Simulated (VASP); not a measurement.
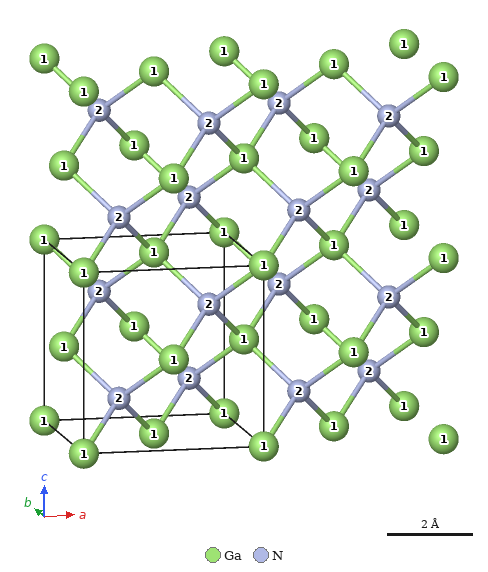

Solid GaN (set up in F-43m), before the relaxation. The picture is a ball-and-stick view of the conventional cell (4 times the calculation's cell), repeated 2 × 1 × 2 with one cell outlined, seen slightly off an axis. Lengths and directions refer to the drawn axes.

The run lets cell and atoms move.

The calculation used VASP, Kohn-Sham DFT of a periodic cell, PBE, VASP PAW PBE potentials, recommended.

Input file:
```
SYSTEM = GaN
PREC = Accurate
ENCUT = 250
EDIFF = 1E-7
ISMEAR = 0
SIGMA = 0.02
LREAL = .False.
LASPH = .True.
NELM = 80
ALGO = Fast
ISIF = 3
LWAVE = .False.
LCHARG = .False.
GGA = PE
IBRION = 2
NSW = 80
EDIFFG = -0.002
```

Command:
```bash
cat potpaw_PBE.64/Ga_d/POTCAR potpaw_PBE.64/N/POTCAR > POTCAR
mpirun -np 1 vasp_std > vasp.out
```

The structure:
```xyz
2
Lattice="0.0000 2.1678 2.1678 2.1678 0.0000 2.1678 2.1678 2.1678 0.0000" Properties=species:S:1:pos:R:3 pbc="T T T"
Ga    0.0000    0.0000    0.0000
N     3.2517    3.2517    3.2517
```

Q: What does the optimiser find from here?

A: No atom moves by more than 0.005 Å relative to the cell. The drawn cell changes as follows: a = b = c 4.336 → 4.287 Å (−1.1 %); the volume changes by −3.3 %. Among the contacts that change: Ga1–N2 1.877 → 1.856 Å. The space group stays F-43m (No. 216). The energy falls by 15.3 meV per atom in 6 geometry steps. All forces vanish by symmetry, so only the cell relaxes. Pressure: −14.19 GPa at the start and 0.00 GPa at the end. At step 1 the optimiser overshot: the energy rose above the start, and later steps came back. It ran on 1 thread of AMD EPYC 7R13 Processor (Zen 3), with other jobs on the host.

History of the run:

```json
{"step": "0", "E − E(0), meV/atom": "0.00", "pressure, GPa": "-14.19", "volume, Å³/atom": "10.188"}
{"step": "1", "E − E(0), meV/atom": "120.48", "pressure, GPa": "49.43", "volume, Å³/atom": "8.914"}
{"step": "2", "E − E(0), meV/atom": "-15.26", "pressure, GPa": "-0.59", "volume, Å³/atom": "9.862"}
{"step": "3", "E − E(0), meV/atom": "-15.28", "pressure, GPa": "-0.05", "volume, Å³/atom": "9.850"}
{"step": "4", "E − E(0), meV/atom": "-15.28", "pressure, GPa": "0.26", "volume, Å³/atom": "9.843"}
{"step": "5", "E − E(0), meV/atom": "-15.26", "pressure, GPa": "-0.57", "volume, Å³/atom": "9.862"}
{"step": "6", "E − E(0), meV/atom": "-15.28", "pressure, GPa": "0.00", "volume, Å³/atom": "9.849"}
```

After the run, drawn alike:

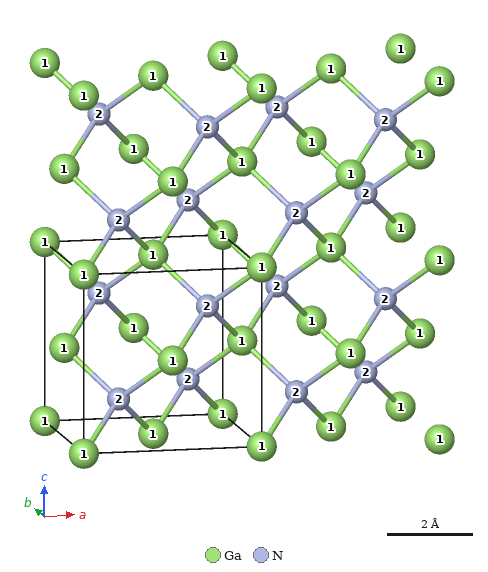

Time and hardware: the PBE cell relaxation behind this (2 atoms in its input) took 33 s on one MPI rank of AMD EPYC 7R13 (Zen 3). The machine was shared with other jobs, which can slow a run.

Follow-up:

There is a fault in the input of the VASP run above. ENCUT = 250 eV lies below the default cutoff (ENMAX) of the N potential. An incomplete basis shows most in the stress, where it acts as a false pressure (Pulay stress), and so also in a relaxed cell. The usual choice for stresses is about 1.3 times the largest ENMAX.

So the calculation was run again with this line in the INCAR, all else as before:

```
ENCUT = 520
```

|  | first run | second run |
| --- | --- | --- |
| relaxed volume per atom (Å³) | 9.85 | 11.75 |
| relaxed length of the first cell vector (Å) | 3.031 | 3.215 |
| gap on the k mesh (eV) | 2.32 | 1.56 |

With the change the relaxed volume per atom grows by 1.90 Å³ (19 %) and the gap falls by 0.76 eV. As far as this setting goes, the second run's values are the better ones. But the second run ends far from its input cell, whose plane waves it kept, so it should be relaxed again from there. The other settings and the input cell are as before, and weren't tested. The table's cell vectors are those of the input file, which needn't be the axes named or drawn above.

Both runs used VASP 6.6.1, the later one in a build with local bug fixes that don't change this comparison. The second took 84 s on one core of an Intel Xeon 6975P-C, on a shared host.
